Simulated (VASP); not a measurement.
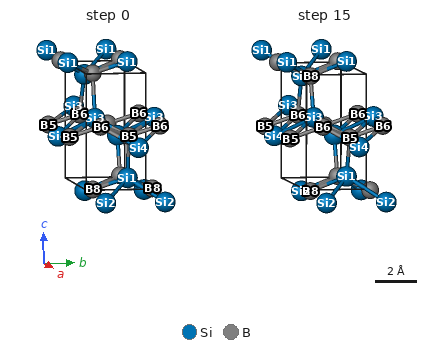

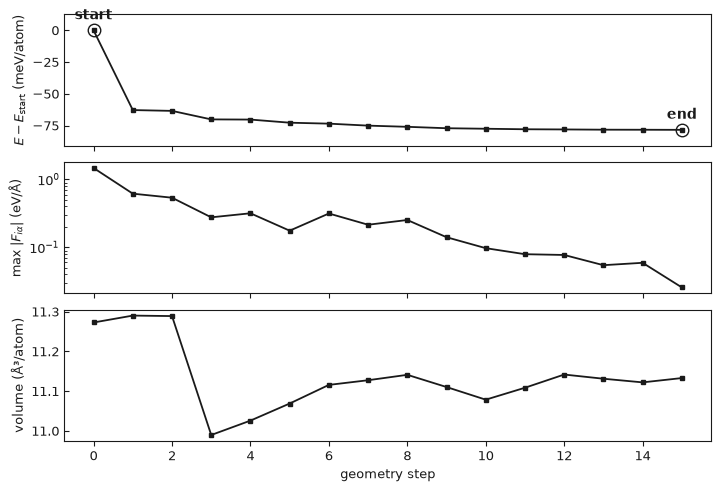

First and last geometry of a relaxation of crystalline SiB (a generated structure, set up in P1), with the history of the run. Style: ball-and-stick. Shown: the cell of the calculation, slightly off an axis.

The run lets cell and atoms move.

Level of theory: Kohn-Sham DFT of a periodic cell, PBE, VASP PAW PBE potentials, recommended in VASP.

Input
```
PREC     = Normal         # precision mode
ENCUT    = 520            # plane-wave cutoff, eV
EDIFF    = 1E-5           # SCF threshold, eV
ISMEAR   = 0              # smearing method
SIGMA    = 0.15           # smearing width, eV
LREAL    = Auto         
LASPH    = T              # aspherical terms in the spheres
NELM     = 80             # most SCF steps
ALGO     = Fast           # electronic algorithm
ISIF     = 3              # what is computed and relaxed
LWAVE    = F              # write WAVECAR
LCHARG   = F              # write CHGCAR
GGA      = PE             # functional
IBRION   = 2              # ionic algorithm
NSW      = 110            # ionic steps
EDIFFG   = -0.03          # ionic threshold
ISYM     = 0
```

Command:
```bash
cat potpaw_PBE.64/Si/POTCAR potpaw_PBE.64/B/POTCAR > POTCAR
mpirun -np 1 vasp_std > vasp.out
```

### What do the curves and the structures tell?

It converged. The largest move relative to the cell is that of a B atom, 0.14 Å along [−2 −1 −2]. Largest moves by element: B 0.14 Å, Si 0.12 Å. Cell: a 5.257 → 5.270 Å (+0.2 %), b 2.982 → 2.978 Å (−0.1 %), c 5.754 → 5.690 Å (−1.1 %), α 90.3° → 90.1°, β 90.3° → 90.1°, γ 90.1° → 85.9°. Volume −1.2 %. Among the contacts that change: B–Si 2.025 → 2.245 Å, B–Si 2.075 → 2.263 Å, B–Si 2.233 → 2.056 Å, Si–Si 2.609 → 2.474 Å. Bond angles that change, for instance: Si–B–B 142.0° → 132.2°, Si–B–B 60.4° → 70.1°, Si–B–Si 95.0° → 85.7°. The space group stays P1 (No. 1). The energy falls by 78.3 meV per atom in 15 geometry steps. Largest force component: 1.5 eV/Å at the start, 0.026 eV/Å at the end. The pressure goes from 0.19 to 0.01 GPa. It ran on 1 thread of Intel(R) Xeon(R) Platinum 8488C (Sapphire Rapids), with other jobs on the host.

```json
{"step": "0", "E − E(0), meV/atom": "0.00", "largest force component, eV/Å": "1.4737", "pressure, GPa": "0.19", "volume, Å³/atom": "11.273"}
{"step": "1", "E − E(0), meV/atom": "-62.76", "largest force component, eV/Å": "0.6177", "pressure, GPa": "-2.71", "volume, Å³/atom": "11.290"}
{"step": "2", "E − E(0), meV/atom": "-63.41", "largest force component, eV/Å": "0.5386", "pressure, GPa": "-2.69", "volume, Å³/atom": "11.289"}
{"step": "3", "E − E(0), meV/atom": "-70.11", "largest force component, eV/Å": "0.2770", "pressure, GPa": "1.44", "volume, Å³/atom": "10.990"}
{"step": "4", "E − E(0), meV/atom": "-70.25", "largest force component, eV/Å": "0.3178", "pressure, GPa": "0.90", "volume, Å³/atom": "11.026"}
{"step": "5", "E − E(0), meV/atom": "-72.71", "largest force component, eV/Å": "0.1763", "pressure, GPa": "0.30", "volume, Å³/atom": "11.069"}
{"step": "6", "E − E(0), meV/atom": "-73.46", "largest force component, eV/Å": "0.3155", "pressure, GPa": "-0.29", "volume, Å³/atom": "11.116"}
{"step": "7", "E − E(0), meV/atom": "-75.01", "largest force component, eV/Å": "0.2155", "pressure, GPa": "-0.38", "volume, Å³/atom": "11.128"}
{"step": "8", "E − E(0), meV/atom": "-75.95", "largest force component, eV/Å": "0.2531", "pressure, GPa": "-0.46", "volume, Å³/atom": "11.141"}
{"step": "9", "E − E(0), meV/atom": "-77.06", "largest force component, eV/Å": "0.1413", "pressure, GPa": "0.02", "volume, Å³/atom": "11.111"}
{"step": "10", "E − E(0), meV/atom": "-77.47", "largest force component, eV/Å": "0.0975", "pressure, GPa": "0.49", "volume, Å³/atom": "11.079"}
{"step": "11", "E − E(0), meV/atom": "-77.87", "largest force component, eV/Å": "0.0795", "pressure, GPa": "0.14", "volume, Å³/atom": "11.109"}
{"step": "12", "E − E(0), meV/atom": "-78.02", "largest force component, eV/Å": "0.0774", "pressure, GPa": "-0.28", "volume, Å³/atom": "11.142"}
{"step": "13", "E − E(0), meV/atom": "-78.21", "largest force component, eV/Å": "0.0548", "pressure, GPa": "-0.07", "volume, Å³/atom": "11.131"}
{"step": "14", "E − E(0), meV/atom": "-78.26", "largest force component, eV/Å": "0.0594", "pressure, GPa": "0.14", "volume, Å³/atom": "11.122"}
{"step": "15", "E − E(0), meV/atom": "-78.34", "largest force component, eV/Å": "0.0258", "pressure, GPa": "0.01", "volume, Å³/atom": "11.133"}
```

Time and hardware: the PBE cell relaxation behind this (8 atoms in its input) needed 3.4 min of wall time on one MPI rank of Intel Xeon Platinum 8488C (Sapphire Rapids). The machine was shared with other jobs.

Refining the calculation:

There is a warning in the output of the VASP run above:

```
You have a (more or less) 'small supercell' and for smaller cells
it is recommended to use the reciprocal-space projection scheme!
The real-space optimization is not efficient for small cells and it
is also less accurate ...
Therefore, set LREAL=.FALSE. in the INCAR file.
```

LREAL = Auto evaluates the projectors on a real-space grid. That approximation is meant to save time in large cells, and LREAL = .FALSE. avoids its error.

So the calculation was run again with this line in the INCAR, and nothing else changed:

```
LREAL = .FALSE.
```

The warning no longer appears.

|  | first run | second run |
| --- | --- | --- |
| relaxed volume per atom (Å³) | 11.13 | 11.13 |
| relaxed length of the first cell vector (Å) | 5.270 | 5.274 |
| relaxed length of the second cell vector (Å) | 2.978 | 2.977 |
| relaxed length of the third cell vector (Å) | 5.690 | 5.685 |

Here the values hardly move, which could only be known by checking.

Both runs used VASP 6.6.1, the later one in a build with local bug fixes. The second took 171 s on one core of an Intel Xeon 6975P-C, on a shared host.
